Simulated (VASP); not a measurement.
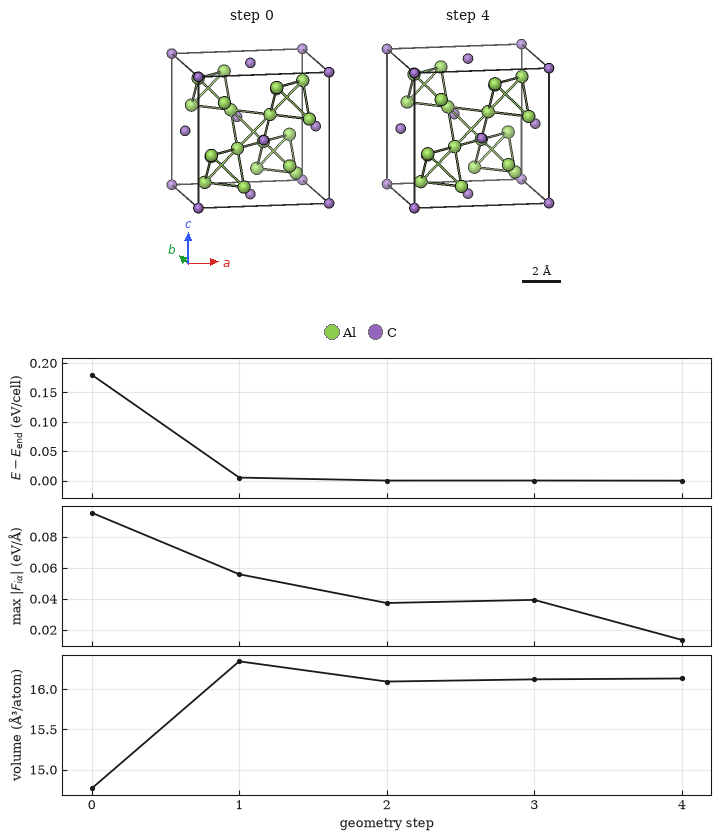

First and last geometry of a relaxation of crystalline Al₅C (a generated structure, set up in F-43m), with the history of the run. The picture is a ball-and-stick view of the conventional cell (4 times the calculation's cell), seen slightly off an axis. Lengths and directions refer to the drawn axes.

The run lets cell and atoms move.

The calculation used Kohn-Sham DFT of a periodic cell, PBE, VASP PAW PBE potentials, recommended (VASP).

Input file:
```
SYSTEM = Al5C
  PREC = Accurate
  ENCUT = 600
  EDIFF = 1E-6
  ISMEAR = 0
  SIGMA = 0.1
  LREAL = .False.
  LASPH = .True.
  NELM = 60
  ALGO = Normal
  ISIF = 3
  LWAVE = .False.
  LCHARG = .False.
  GGA = PE
  IBRION = 2
  NSW = 90
  EDIFFG = -0.04
```

Launched with:
```bash
cat potpaw_PBE.64/Al/POTCAR potpaw_PBE.64/C/POTCAR > POTCAR
mpirun -np 1 vasp_std > vasp.out
```

### Did the run converge, and what did it change?

It converged. The energy falls by 0.180 eV per cell of the calculation in 4 geometry steps. Largest force component: 0.096 eV/Å at the start, 0.014 eV/Å at the end. The pressure goes from 7.75 to −0.11 GPa. The largest moves relative to the cell, 0.004 Å, are those of Al atoms. C stays in place. Cell: a = b = c 7.077 → 7.289 Å (+3.0 %). Volume +9.3 %. Near-neighbour distances that change, for instance: Al–Al 2.502 → 2.584 Å. The space group stays F-43m (No. 216).

| step | E − E(0), meV/atom | largest force component, eV/Å | pressure, GPa | volume, Å³/atom |
| --- | --- | --- | --- | --- |
| 0 | 0.00 | 0.0955 | 7.75 | 14.767 |
| 1 | -29.16 | 0.0559 | -1.02 | 16.346 |
| 2 | -30.01 | 0.0373 | 0.06 | 16.095 |
| 3 | -30.00 | 0.0393 | -0.07 | 16.122 |
| 4 | -30.04 | 0.0136 | -0.11 | 16.133 |

Time and hardware: the PBE cell relaxation behind this (6 atoms in its input) took 1.8 min of wall time on one MPI rank of AMD EPYC 7571. The host was shared, so the time is rough.

Checking the settings:

There is a warning in the output of the VASP run above:

```
Your highest band is occupied at some k-points! Unless you are
performing a calculation for an insulator or semiconductor, without
unoccupied bands, you have included TOO FEW BANDS!! Please increase
the parameter NBANDS in file INCAR to ensure that the highest band
is unoccupied at all k-points. It is always recommended to include
a few unoccupied bands to accelerate the convergence of
molecular-dynamics runs (even for insulators or semiconductors),
since the presence of unoccupied bands improves wavefunction
prediction and helps to suppress 'band-crossings'.
```

With 13 bands the highest one wasn't always empty. A run without an empty band can't tell whether further states should be occupied, and if they should, its results are off.

So the calculation was run again with this line in the INCAR, all else as before:

```
NBANDS = 19
```

The warning no longer appears.

|  | first run | second run |
| --- | --- | --- |
| relaxed volume per atom (Å³) | 16.13 | 16.12 |

Here the values hardly move, which could only be known by checking.

Both runs used VASP 6.6.1, the later one in a build with local bug fixes. The second took 54 s on one core of an Intel Xeon Platinum 8259CL, on a shared host.
